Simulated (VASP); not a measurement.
# Rhodium: structure and properties in VASP, part 2 of 3

What structure does Rhodium take at this level, and what are its properties? The start is a cell from a database of measured crystal structures.

VASP 6.6.1; r2SCAN; plane waves and PAW (Rh_pv).

Still holding for the runs below: This run has no spin polarisation. Its electron count is odd, so without a moment it is a metal by construction.

So far. Step 2 (Full relaxation (r2SCAN)): It ends with forces that vanish by symmetry and a pressure of 0.03 GPa. The volume lies +0.3 % from that of the database's start. Step 3 (Single point with fields (r2SCAN)): In this run the pressure is 0.00 GPa, small enough to go on.

The database entry behind the starting cell differs from later determinations by our own check (an axis about 0.2 % short against later determinations), so it need not match the best structure at ambient conditions.

### Step 4. Bands along the symmetry lines (r2SCAN)

The mesh alone shows little of the dispersion and can miss band extrema, so KPOINTS_OPT adds a path through the symmetry points after the self-consistent cycle.

The input, INCAR:

```
SYSTEM = Rh
PREC = Accurate
ENCUT = 400
EDIFF = 1E-06
NELM = 100
ISMEAR = 1
SIGMA = 0.2
LREAL = .FALSE.
ALGO = Normal
METAGGA = R2SCAN
LASPH = .TRUE.
NBANDS = 18
LORBIT = 11
LWAVE = .FALSE.
LCHARG = .FALSE.
KPAR = 2
```

The input, POSCAR:

```
Rh
1.0
    0.0000000000      1.8995419912      1.8995419912
    1.8995419912      0.0000000000      1.8995419912
    1.8995419912      1.8995419912      0.0000000000
Rh
1
Direct
    0.0000000000      0.0000000000      0.0000000000
```

The input, KPOINTS:

```
Automatic mesh
0
Gamma
12 12 12
0 0 0
```

The input, KPOINTS_OPT:

```
Line mode
16
Line-mode
Reciprocal
  0.00000000   0.00000000   0.00000000 GAMMA
  0.50000000   0.00000000   0.50000000 X

  0.50000000   0.00000000   0.50000000 X
  0.50000000   0.25000000   0.75000000 W

  0.50000000   0.25000000   0.75000000 W
  0.37500000   0.37500000   0.75000000 K

  0.37500000   0.37500000   0.75000000 K
  0.00000000   0.00000000   0.00000000 GAMMA

  0.00000000   0.00000000   0.00000000 GAMMA
  0.50000000   0.50000000   0.50000000 L

  0.50000000   0.50000000   0.50000000 L
  0.62500000   0.25000000   0.62500000 U

  0.62500000   0.25000000   0.62500000 U
  0.50000000   0.25000000   0.75000000 W

  0.50000000   0.25000000   0.75000000 W
  0.50000000   0.50000000   0.50000000 L

  0.50000000   0.50000000   0.50000000 L
  0.37500000   0.37500000   0.75000000 K

  0.62500000   0.25000000   0.62500000 U
  0.50000000   0.00000000   0.50000000 X
```

The projector-augmented-wave data sets are Rh_pv (PBE family, release 64).

Started as:

```console
> mpirun -np 2 vasp_std
```

What it wrote:

```text
[banner, memory and clock lines left out]
running    2 mpi-ranks, on    1 nodes
 distrk:  each k-point on    1 cores,    2 groups
 distr:  one band on    1 cores,    1 groups

 POSCAR found type information on POSCAR Rh
 POSCAR found :  1 types and       1 ions
 [... a notice as in an earlier step ...]

 LDA part: xc-table for (None), standard interpolation
 POSCAR, INCAR and KPOINTS ok, starting setup
 FFT: planning ... GRIDC
 FFT: planning ... GRID_SOFT
 FFT: planning ... GRID
 WAVECAR not read
 entering main loop
       N       E                     dE             d eps       ncg     rms          rms(c)
DAV:   1     0.948971732992E+02    0.94897E+02   -0.68384E+03  2688   0.754E+02
DAV:   2    -0.269020276130E+02   -0.12180E+03   -0.11564E+03  2794   0.266E+02
DAV:   3    -0.291202060364E+02   -0.22182E+01   -0.22097E+01  2912   0.388E+01
[... 6 lines left out ...]
DAV:  10    -0.241370918124E+02   -0.42043E-04   -0.93286E-05  2802   0.104E-01    0.354E-02
DAV:  11    -0.241370803124E+02    0.11500E-04   -0.78007E-06  2696   0.343E-02    0.104E-03
DAV:  12    -0.241370802739E+02    0.38419E-07   -0.16103E-07  1522   0.430E-03
   1 F= -.24137080E+02 E0= -.24138123E+02  d E =0.312696E-02
 Start KPOINTS_OPT (optional k-point list driver)
k-point batch [1-72\160]
       N       E                     dE             ncg
DAV:   1    -0.173953189094E+04   -0.36037E+05     2656
DAV:   2    -0.104238122020E+05   -0.86843E+04     2762
DAV:   3    -0.105710913848E+05   -0.14728E+03     2962
DAV:   4    -0.105715742684E+05   -0.48288E+00     2904
DAV:   5    -0.105715771880E+05   -0.29196E-02     2872
DAV:   6    -0.105715772157E+05   -0.27662E-04     2972
DAV:   7    -0.105715772160E+05   -0.27724E-06     2220
[...]
k-point batch [145-160\160]
       N       E                     dE             ncg
DAV:   1     0.367067858302E+05   -0.11547E+05      600
DAV:   2     0.347645041146E+05   -0.19423E+04      650
DAV:   3     0.347312871556E+05   -0.33217E+02      688
DAV:   4     0.347311804037E+05   -0.10675E+00      642
DAV:   5     0.347311798207E+05   -0.58299E-03      666
DAV:   6     0.347311798161E+05   -0.46296E-05      652
DAV:   7     0.347311798160E+05   -0.38781E-07      542
```

Run time: 24 s. Hardware: 2 MPI ranks of Intel Xeon 6975P-C (Granite Rapids), shared host; peak memory 0.23 GiB; 46 s of CPU time.

From OUTCAR (step 4):

```text
The static configuration has the point symmetry O_h .

 Found     72 irreducible k-points:

   k-points           NKPTS =     72   k-points in BZ     NKDIM =     72   number of bands    NBANDS=     18

   NELECT =      15.0000    total number of electrons

 E-fermi :  11.8036

 k-point     1 :       0.0000    0.0000    0.0000
  band No.  band energies     occupation
    ...
      5       8.5872      2.00000
      6       8.5873      2.00000
      7       8.5873      2.00000
      8      10.6971      2.00000
      9      10.6971      2.00000
     10      28.5050      0.00000
     11      29.1372      0.00000
     12      34.2721      0.00000
     13      34.2721      0.00000
     14      34.2721      0.00000
    ...

 k-point     2 :       0.0833    0.0000    0.0000
  band No.  band energies     occupation
    ...
      5       8.4632      2.00000
      6       8.6976      2.00000
      7       8.6976      2.00000
      8      10.6390      2.00000
      9      10.6390      2.00000
     10      28.9131      0.00000
     11      29.1371      0.00000
     12      32.8446      0.00000
     13      34.6915      0.00000
     14      34.6915      0.00000
    ...

  Total        0.0005366      0.0005366      0.0005366     -0.0000000      0.0000000     -0.0000000
  in kB        0.0627206      0.0627206      0.0627206     -0.0000000      0.0000000     -0.0000000
  external PRESSURE =       0.0627206 kB  Pullay stress =       0.0000000 kB

 POSITION                                       TOTAL-FORCE (eV/Angst)
 -----------------------------------------------------------------------------------
      0.00000      0.00000      0.00000         0.000000     -0.000000      0.000000
 -----------------------------------------------------------------------------------
    total drift:                                0.000000     -0.000000     -0.000000

  FREE ENERGIE OF THE ION-ELECTRON SYSTEM (eV)
  ---------------------------------------------------
  free  energy   TOTEN  =       -24.1370802739 eV

  energy  without entropy=      -24.1402072381  energy(sigma->0) =      -24.13812260

[... 9 parts as in an earlier step ...]

[... 4 further parts left out ...]
```

Spin-orbit coupling is off here; it would split degenerate levels.

Numbers from this step:

* bands: 18
* pressure: 0.006272 GPa

Electronic bands along the path, in eV, zero at the Fermi level; # counts the bands kept:

| point | #1 | #2 | #3 | #4 | #5 | #6 |
| --- | --- | --- | --- | --- | --- | --- |
| Γ | -8.23 | -3.22 | -3.22 | -3.22 | -1.11 | -1.11 |
| X | -6.60 | -6.23 | 0.48 | 1.02 | 1.02 | 3.47 |
| W | -5.25 | -3.97 | -3.97 | -1.32 | 1.02 | 10.10 |
| K | -5.77 | -4.98 | -2.15 | -0.79 | 0.38 | 8.25 |
| Γ | -8.23 | -3.22 | -3.22 | -3.22 | -1.11 | -1.11 |
| L | -6.39 | -3.33 | -3.33 | 0.56 | 0.56 | 0.88 |
| U | -5.77 | -4.98 | -2.15 | -0.79 | 0.38 | 8.25 |
| W | -5.25 | -3.97 | -3.97 | -1.32 | 1.02 | 10.10 |
| L | -6.39 | -3.33 | -3.33 | 0.56 | 0.56 | 0.88 |
| K | -5.77 | -4.98 | -2.15 | -0.79 | 0.38 | 8.25 |
| jump to U | -5.77 | -4.98 | -2.15 | -0.79 | 0.38 | 8.25 |
| X | -6.60 | -6.23 | 0.48 | 1.02 | 1.02 | 3.47 |

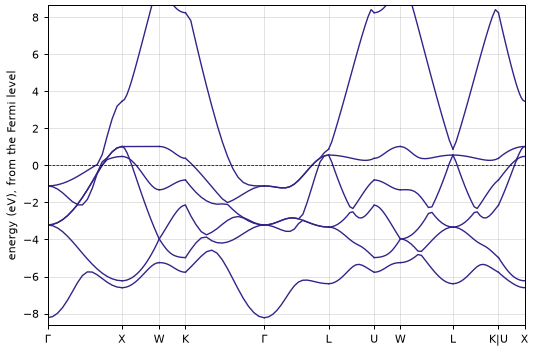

Electronic bands along the path.

There is no gap at this level.

### Step 5. Density of states (r2SCAN)

A density of states needs more k-points than a total energy; ISMEAR = -5 takes tetrahedra, and LORBIT projects the states on the PAW spheres. The mesh is finer than in the run before.

Changes to INCAR since step 4:

```diff
@@ -5,3 +5,3 @@
 NELM = 100
-ISMEAR = 1
+ISMEAR = -5
 SIGMA = 0.2
@@ -16 +16,2 @@
 KPAR = 2
+NEDOS = 2001
```

POSCAR is that of step 4.

The input, KPOINTS:

```
Automatic mesh
0
Gamma
18 18 18
0 0 0
```

Started as:

```console
> mpirun -np 2 vasp_std
```

What it wrote:

```text
[... set-up lines as in an earlier step ...]
 entering main loop
       N       E                     dE             d eps       ncg     rms          rms(c)
DAV:   1     0.960363648031E+02    0.96036E+02   -0.68097E+03  7174   0.751E+02
DAV:   2    -0.269055181525E+02   -0.12294E+03   -0.11674E+03  7558   0.268E+02
DAV:   3    -0.291072589261E+02   -0.22017E+01   -0.21928E+01  7936   0.388E+01
[... 6 lines left out ...]
DAV:  10    -0.241353021133E+02   -0.56954E-04   -0.10319E-04  7626   0.109E-01    0.376E-02
DAV:  11    -0.241352785924E+02    0.23521E-04   -0.92302E-06  7306   0.381E-02    0.766E-04
DAV:  12    -0.241352784617E+02    0.13074E-06   -0.14358E-07  4212   0.373E-03
   1 F= -.24135278E+02 E0= -.24135278E+02  d E =0.000000E+00
 -----------------------------------------------------------------------------
|                                                                             |
|           W    W    AA    RRRRR   N    N  II  N    N   GGGG   !!!           |
|           W    W   A  A   R    R  NN   N  II  NN   N  G    G  !!!           |
|           W    W  A    A  R    R  N N  N  II  N N  N  G       !!!           |
|           W WW W  AAAAAA  RRRRR   N  N N  II  N  N N  G  GGG   !            |
|           WW  WW  A    A  R   R   N   NN  II  N   NN  G    G                |
|           W    W  A    A  R    R  N    N  II  N    N   GGGG   !!!           |
|                                                                             |
|     Tetrahedron method does not include variations of the Fermi             |
|     occupations, so forces and stress will be inaccurate. We suggest        |
|     using a different smearing scheme ISMEAR = 1 or 2 for metals in         |
|     relaxations.                                                            |
|                                                                             |
 -----------------------------------------------------------------------------
```

Wall time 35 s (2 MPI ranks); peak memory 0.27 GiB.

From OUTCAR (step 5):

```text
   k-points           NKPTS =    195   k-points in BZ     NKDIM =    195   number of bands    NBANDS=     18

   NELECT =      15.0000    total number of electrons

 E-fermi :  11.7775

 k-point     1 :       0.0000    0.0000    0.0000
  band No.  band energies     occupation
    ...
      5       8.5961      2.00000
      6       8.5962      2.00000
      7       8.5962      2.00000
      8      10.7058      2.00000
      9      10.7058      2.00000
     10      28.5015      0.00000
     11      29.1691      0.00000
     12      34.2714      0.00000
     13      34.2714      0.00000
     14      34.2714      0.00000
    ...

  Total        0.0185024      0.0185024      0.0185024     -0.0000000     -0.0000000      0.0000000
  in kB        2.1625258      2.1625258      2.1625258     -0.0000000     -0.0000000      0.0000000
  external PRESSURE =       2.1625258 kB  Pullay stress =       0.0000000 kB

 POSITION                                       TOTAL-FORCE (eV/Angst)
 -----------------------------------------------------------------------------------
      0.00000      0.00000      0.00000        -0.000000      0.000000     -0.000000
 -----------------------------------------------------------------------------------
    total drift:                                0.000000     -0.000000     -0.000000

  FREE ENERGIE OF THE ION-ELECTRON SYSTEM (eV)
  ---------------------------------------------------
  free  energy   TOTEN  =       -24.1352784617 eV

  energy  without entropy=      -24.1352784617  energy(sigma->0) =      -24.13527846

[... 6 parts as in an earlier step ...]

[... 10 further parts left out ...]
```

With tetrahedra the forces and stress of a metal are not exact derivatives of the energy.

This step gave:

| Property | Result |
| --- | --- |
| irreducible k-points | 195 |
| Fermi energy | 11.78 eV |
| pressure | 0.2163 GPa |
| DOS at the Fermi level | 1.261 states/eV/cell |

The density of states has structure finer than the step of the table below, so its rows give means over 1 eV, whole bins alone (the curve runs from -12.0 to 7.98 eV). Peaks (eV: height): total -5.5: 2.35, -4.3: 1.51, -2.8: 2.93, -2.2: 1.69, -1.2: 1.72, 0.5: 2.22; Rh d -5.5: 1.62, -4.3: 1.17, -2.8: 2.50, -2.2: 1.38, -1.2: 1.51, 0.5: 2.13; Rh s -5.5: 0.256, -2.9: 0.055.

States under -12.0 eV and over 8.0 eV are left out. The density of states by energy, zero at the Fermi level; means over each step; values in states/eV/cell:

| energy (eV) | total | Rh d | Rh s |
| --- | --- | --- | --- |
| -9 | 0 | 0 | 0 |
| -8 | 0.0224 | 8.5e-5 | 0.0140 |
| -7 | 0.0902 | 0.00581 | 0.0492 |
| -6 | 1.14 | 0.713 | 0.173 |
| -5 | 1.45 | 1.07 | 0.0866 |
| -4 | 1.27 | 1.01 | 0.0227 |
| -3 | 1.84 | 1.51 | 0.0393 |
| -2 | 1.29 | 1.08 | 0.0221 |
| -1 | 1.33 | 1.17 | 0.0154 |
| 0 | 1.39 | 1.29 | 0.0122 |
| 1 | 0.781 | 0.711 | 0.0149 |
| 2 | 0.221 | 0.130 | 0.0201 |
| 3 | 0.229 | 0.114 | 0.0223 |
| 4 | 0.235 | 0.100 | 0.0221 |
| 5 | 0.221 | 0.0853 | 0.0202 |
| 6 | 0.197 | 0.0696 | 0.0170 |
| 7 | 0.164 | 0.0528 | 0.0134 |

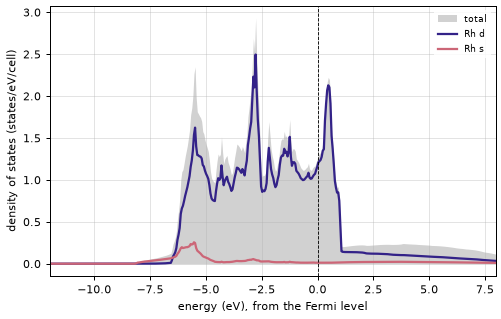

Density of states against energy.

The finer mesh and the other smearing move the Fermi level by -0.03 eV from the 12×12×12 run, a small shift, which tests the Fermi level alone. Of the states within 0.3 eV of the Fermi level, the largest shares in the PAW spheres are Rh d 93 %. The rest lies in smaller channels or between the spheres.

### Step 6. Volume scan with r2SCAN

An equation of state needs energies on both sides of the minimum, all on one mesh and cutoff.

The input, INCAR:

```
SYSTEM = Rh
PREC = Accurate
ENCUT = 400
EDIFF = 1E-06
NELM = 100
ISMEAR = 1
SIGMA = 0.2
LREAL = .FALSE.
ALGO = Normal
METAGGA = R2SCAN
LASPH = .TRUE.
NBANDS = 13
LORBIT = 11
LWAVE = .FALSE.
LCHARG = .FALSE.
KPAR = 2
ISIF = 2
```

The input, POSCAR:

```
Rh
1.0
    0.0000000000      1.8607649475      1.8607649475
    1.8607649475      0.0000000000      1.8607649475
    1.8607649475      1.8607649475      0.0000000000
Rh
1
Direct
    0.0000000000      0.0000000000      0.0000000000
```

The input, KPOINTS:

```
Automatic mesh
0
Gamma
12 12 12
0 0 0
```

Started as:

```console
> mpirun -np 2 vasp_std
```

What it wrote:

```text
[... set-up lines as in an earlier step ...]
 entering main loop
       N       E                     dE             d eps       ncg     rms          rms(c)
DAV:   1     0.849064987587E+02    0.84906E+02   -0.78666E+03  1890   0.105E+03
DAV:   2    -0.276762214446E+02   -0.11258E+03   -0.10776E+03  2007   0.331E+02
DAV:   3    -0.290220010228E+02   -0.13458E+01   -0.13439E+01  2257   0.411E+01
[... 6 lines left out ...]
DAV:  10    -0.240801864366E+02   -0.38653E-04   -0.11118E-04  1997   0.136E-01    0.424E-02
DAV:  11    -0.240801748153E+02    0.11621E-04   -0.13514E-05  1922   0.526E-02    0.966E-04
DAV:  12    -0.240801747499E+02    0.65390E-07   -0.23272E-07  1001   0.611E-03
   1 F= -.24080175E+02 E0= -.24081108E+02  d E =0.279865E-02
```

The job ended after 11 s (2 MPI ranks; peak memory 0.22 GiB; 21 s of CPU time).

From OUTCAR (step 6):

```text
   ENCUT  =  400.0 eV  29.40 Ry    5.42 a.u.   4.29  4.29  4.29*2*pi/ulx,y,z

   NELECT =      15.0000    total number of electrons

 E-fermi :  12.9922

 k-point     1 :       0.0000    0.0000    0.0000
  band No.  band energies     occupation
    ...
      5       9.4419      2.00000
      6       9.4419      2.00000
      7       9.4419      2.00000
      8      11.7764      2.00000
      9      11.7764      2.00000
     10      29.6163      0.00000
     11      30.2474      0.00000
     12      35.7550      0.00000
     13      35.7550      0.00000

  Total        1.6801475      1.6801475      1.6801475      0.0000000     -0.0000000      0.0000000
  in kB      208.9072223    208.9072223    208.9072223      0.0000000     -0.0000000      0.0000000
  external PRESSURE =     208.9072223 kB  Pullay stress =       0.0000000 kB

 POSITION                                       TOTAL-FORCE (eV/Angst)
 -----------------------------------------------------------------------------------
      0.00000      0.00000      0.00000         0.000000      0.000000      0.000000
 -----------------------------------------------------------------------------------
    total drift:                                0.000000     -0.000000     -0.000000

  FREE ENERGIE OF THE ION-ELECTRON SYSTEM (eV)
  ---------------------------------------------------
  free  energy   TOTEN  =       -24.0801747499 eV

  energy  without entropy=      -24.0829734001  energy(sigma->0) =      -24.08110763

[... 5 parts as in an earlier step ...]

[... 11 further parts left out ...]
```

The scan keeps the cell's shape and the fractional positions fixed.

Numbers from this step:

| Item | Value |
| --- | --- |
| bands | 13 |
| irreducible k-points | 72 |
| free energy (TOTEN) | -24.08 eV |
| energy at zero smearing | -24.08 eV |
| Fermi energy | 12.99 eV |
| pressure | 20.89 GPa |

The pressure here is 20.89 GPa.

### Step 7. Volume scan with r2SCAN (run 2)

INCAR is that of step 6.

The input, POSCAR:

```
Rh
1.0
    0.0000000000      1.8738693578      1.8738693578
    1.8738693578      0.0000000000      1.8738693578
    1.8738693578      1.8738693578      0.0000000000
Rh
1
Direct
    0.0000000000      0.0000000000      0.0000000000
```

KPOINTS is that of step 6.

Started as:

```console
> mpirun -np 2 vasp_std
```

What it wrote:

```text
[... set-up lines as in an earlier step ...]
 entering main loop
       N       E                     dE             d eps       ncg     rms          rms(c)
DAV:   1     0.818040139302E+02    0.81804E+02   -0.77804E+03  1898   0.104E+03
DAV:   2    -0.278003714462E+02   -0.10960E+03   -0.10482E+03  2032   0.323E+02
DAV:   3    -0.290691061549E+02   -0.12687E+01   -0.12670E+01  2232   0.397E+01
[... 3 lines left out ...]
DAV:   7    -0.241133414578E+02   -0.41798E-02   -0.49778E-02  1947   0.320E+00    0.199E+00
DAV:   8    -0.241110838879E+02    0.22576E-02   -0.39814E-03  1972   0.803E-01    0.351E-01
DAV:   9    -0.241111071272E+02   -0.23239E-04   -0.61658E-04  1997   0.317E-01    0.260E-02
DAV:  10    -0.241111461884E+02   -0.39061E-04   -0.11726E-04  1972   0.139E-01    0.400E-02
DAV:  11    -0.241111344936E+02    0.11695E-04   -0.12965E-05  1932   0.509E-02    0.962E-04
DAV:  12    -0.241111344561E+02    0.37528E-07   -0.23313E-07  1076   0.608E-03
   1 F= -.24111134E+02 E0= -.24112107E+02  d E =0.291620E-02
```

It took 11 s on 2 MPI ranks; peak memory 0.21 GiB; 22 s of CPU time.

OUTCAR, selected parts (step 7):

```text
   ENCUT  =  400.0 eV  29.40 Ry    5.42 a.u.   4.32  4.32  4.32*2*pi/ulx,y,z

   NELECT =      15.0000    total number of electrons

 E-fermi :  12.5789

 k-point     1 :       0.0000    0.0000    0.0000
  band No.  band energies     occupation
    ...
      5       9.1457      2.00000
      6       9.1457      2.00000
      7       9.1457      2.00000
      8      11.4016      2.00000
      9      11.4016      2.00000
     10      29.2347      0.00000
     11      29.8582      0.00000
     12      35.2458      0.00000
     13      35.2458      0.00000

  Total        1.0717736      1.0717736      1.0717736      0.0000000     -0.0000000      0.0000000
  in kB      130.4865375    130.4865375    130.4865375      0.0000000     -0.0000000      0.0000000
  external PRESSURE =     130.4865375 kB  Pullay stress =       0.0000000 kB

 POSITION                                       TOTAL-FORCE (eV/Angst)
 -----------------------------------------------------------------------------------
      0.00000      0.00000      0.00000        -0.000000      0.000000      0.000000
 -----------------------------------------------------------------------------------
    total drift:                                0.000000     -0.000000     -0.000000

  FREE ENERGIE OF THE ION-ELECTRON SYSTEM (eV)
  ---------------------------------------------------
  free  energy   TOTEN  =       -24.1111344561 eV

  energy  without entropy=      -24.1140506527  energy(sigma->0) =      -24.11210652

[... 5 parts as in an earlier step ...]

[... 11 further parts left out ...]
```

Numbers from this step:

```yaml
free_energy_toten: -24.11 eV
energy_at_zero_smearing: -24.11 eV
fermi_energy: 12.58 eV
pressure: 13.05 GPa
```

The pressure falls from 20.89 to 13.05 GPa.

The run ends at a pressure of 13.05 GPa.

### A fault in the set-up: too low a cutoff for the pressure

This study has ENCUT = 400 eV for its scan of the volume. The stress converges more slowly with the cutoff than energy differences do. VASP takes it at a fixed set of plane waves, and what an incomplete set leaves out, the Pulay stress, makes the pressure too low and a relaxed cell too small. VASP doesn't warn of that. The scan shows it: its pressures should equal -dE/dV of its own energies, but lie 1.2 GPa below on average.

The scan's 7 single points are repeated at higher cutoffs. Changes from the first run's INCAR to the rerun's:

```diff
-ENCUT = 400
+ENCUT = 680
```

The runs side by side (E is the free energy, in a Birch-Murnaghan fit):

| run | ENCUT (eV) | pressure less -dE/dV (GPa) | volume at zero pressure (Å³/atom) | volume at the energy's minimum (Å³/atom) | wall time |
| --- | --- | --- | --- | --- | --- |
| first runs | 400 | -1.23 | 13.709 | 13.769 | 74 s on 2 ranks, 7 runs |
| the same again | 400 | -1.23 | 13.709 | 13.769 | 80 s on 2 ranks, 7 runs |
| test | 520 | -0.11 | 13.761 | 13.767 | 1.8 min on 2 ranks, 7 runs |
| rerun | 680 | -0.05 | 13.763 | 13.766 | 2.8 min on 2 ranks, 7 runs |

The last two rows agree within 0.002 Å³/atom and 0.06 GPa, so the tabulated values have converged to about that. The first runs were on 2 MPI ranks of Intel Xeon 6975P-C (Granite Rapids), shared host. The later ones used another build of VASP 6.6.1, on AMD EPYC (Zen 3 and Zen 4) in virtual machines on shared hosts, so their times compare only roughly.

At the higher cutoff the two pressures agree within 0.06 GPa on average. The volume at zero pressure goes from 13.709 to 13.763 Å³/atom, while the volume at the energy's minimum goes from 13.769 to 13.766 Å³/atom. So pressures above at the first cutoff are too low by about 1.2 GPa, and a cell relaxed on them is too small by about 0.4 % in volume. The properties computed on that cell weren't redone in this section.

[end of part 2 of 3]

[Lines on the potential files, build, host, timing and source positions are cut from VASP's logs without a mark.]

[Logs are printed without paths, hosts, clocks, repeated set-up lines and the standing remarks that a program may print on its own settings, such as how far it seeks lower states.]

[Hosts, paths, dates, database ids (printed as entryN), source tags and the programs' standing remarks are cut or masked in the printed files.]
